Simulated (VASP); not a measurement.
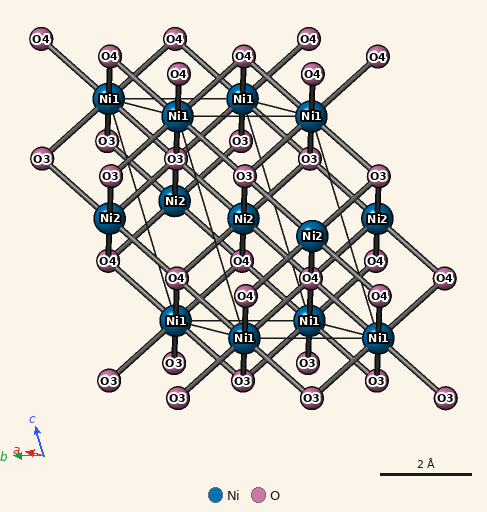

This is the input geometry for a relaxation of solid NiO (set up in Fm-3m). Style: ball-and-stick. Shown: the reduced cell, from a free direction. Lengths and directions refer to the drawn axes.

The run lets cell and atoms move.

Computed with VASP 6.6.1, Kohn-Sham DFT of a periodic cell, LDA, VASP PAW LDA potentials, recommended.

The input:
```
PREC = Accurate
ENCUT = 350
EDIFF = 1E-7
ISMEAR = 0
SIGMA = 0.02
LREAL = False
LASPH = True
NELM = 120
ALGO = Normal
ISIF = 3
LWAVE = False
LCHARG = False
ISPIN = 2
MAGMOM = 2 -2 0 0
LORBIT = 11
LMAXMIX = 4
GGA = CA
IBRION = 2
NSW = 80
EDIFFG = -0.002
```

Launched with:
```bash
cat potpaw_LDA.64/Ni/POTCAR potpaw_LDA.64/O/POTCAR > POTCAR
mpirun -np 1 vasp_std > vasp.out
```

The structure:
```xyz
4
Lattice="0.0000 2.0859 2.0859 2.0859 0.0000 2.0859 4.1718 2.0859 -2.0859" Properties=species:S:1:pos:R:3 pbc="T T T"
Ni    0.0000    0.0000    0.0000
Ni    2.0859    2.0859    0.0000
O     2.0859    2.0859    2.0859
O     4.1718    2.0859    0.0000
```

What does the optimiser find from here?

Answer. No atom moves by more than 0.005 Å relative to the cell. Cell: a = b 2.950 → 2.843 Å (−3.6 %), c 5.109 → 4.887 Å (−4.4 %), α 73.2° → 73.1°, β 73.2° → 73.1°. Volume −11.2 %. Some distances before and after: Ni1–O3 2.086 → 2.005 Å. The space group (tolerance 0.01 Å) goes from Fm-3m (No. 225) to R-3m (No. 166). Over 9 geometry steps the energy falls by 0.471 eV per cell of the calculation. All forces vanish by symmetry, so only the cell relaxes. Pressure: −33.98 GPa at the start and −0.02 GPa at the end. At step 1 the optimiser overshot: the energy rose above the start, and the next steps came back. The volume changes by over a tenth within one run on a fixed set of plane waves, so the end point should be relaxed again from the new cell. It ran on 1 thread of AMD EPYC 9R14 (Zen 4), with other jobs on the host.

The end point in the same view:

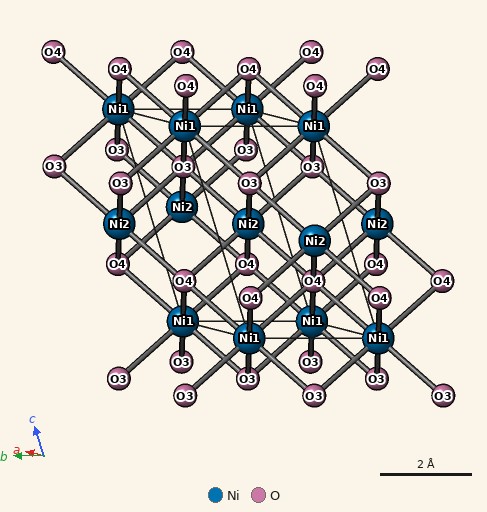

The LDA cell relaxation behind this (4 atoms in its input) needed 98 s of wall time on one MPI rank of AMD EPYC 9R14 (Zen 4). The machine was shared with other jobs.

A closer look at the VASP input:

There is a fault in the input of the VASP run above. ENCUT = 350 eV lies below the default cutoff (ENMAX) of the O potential. An incomplete basis shows most in the stress, where it acts as a false pressure (Pulay stress), and so also in a relaxed cell. The usual choice for stresses is about 1.3 times the largest ENMAX.

The run was repeated with this line in the INCAR, and nothing else changed:

```
ENCUT = 520
```

|  | first run | second run |
| --- | --- | --- |
| relaxed volume per atom (Å³) | 8.06 | 8.36 |
| relaxed length of the first cell vector (Å) | 2.843 | 2.883 |
| relaxed length of the third cell vector (Å) | 4.887 | 4.936 |

With the change the relaxed volume per atom grows by 0.30 Å³ (3.7 %). As far as this setting goes, the second run's values are the better ones. But the second run ends far from its input cell, whose plane waves it kept, so it should be relaxed again from there. The other settings and the input cell are as before, and weren't tested. The table's cell vectors are those of the input file, which needn't be the axes named or drawn above.

Both runs used VASP 6.6.1, the later one in a build with local bug fixes that don't change this comparison. The second took 112 s on one core of an Intel Xeon 6975P-C, on a shared host.
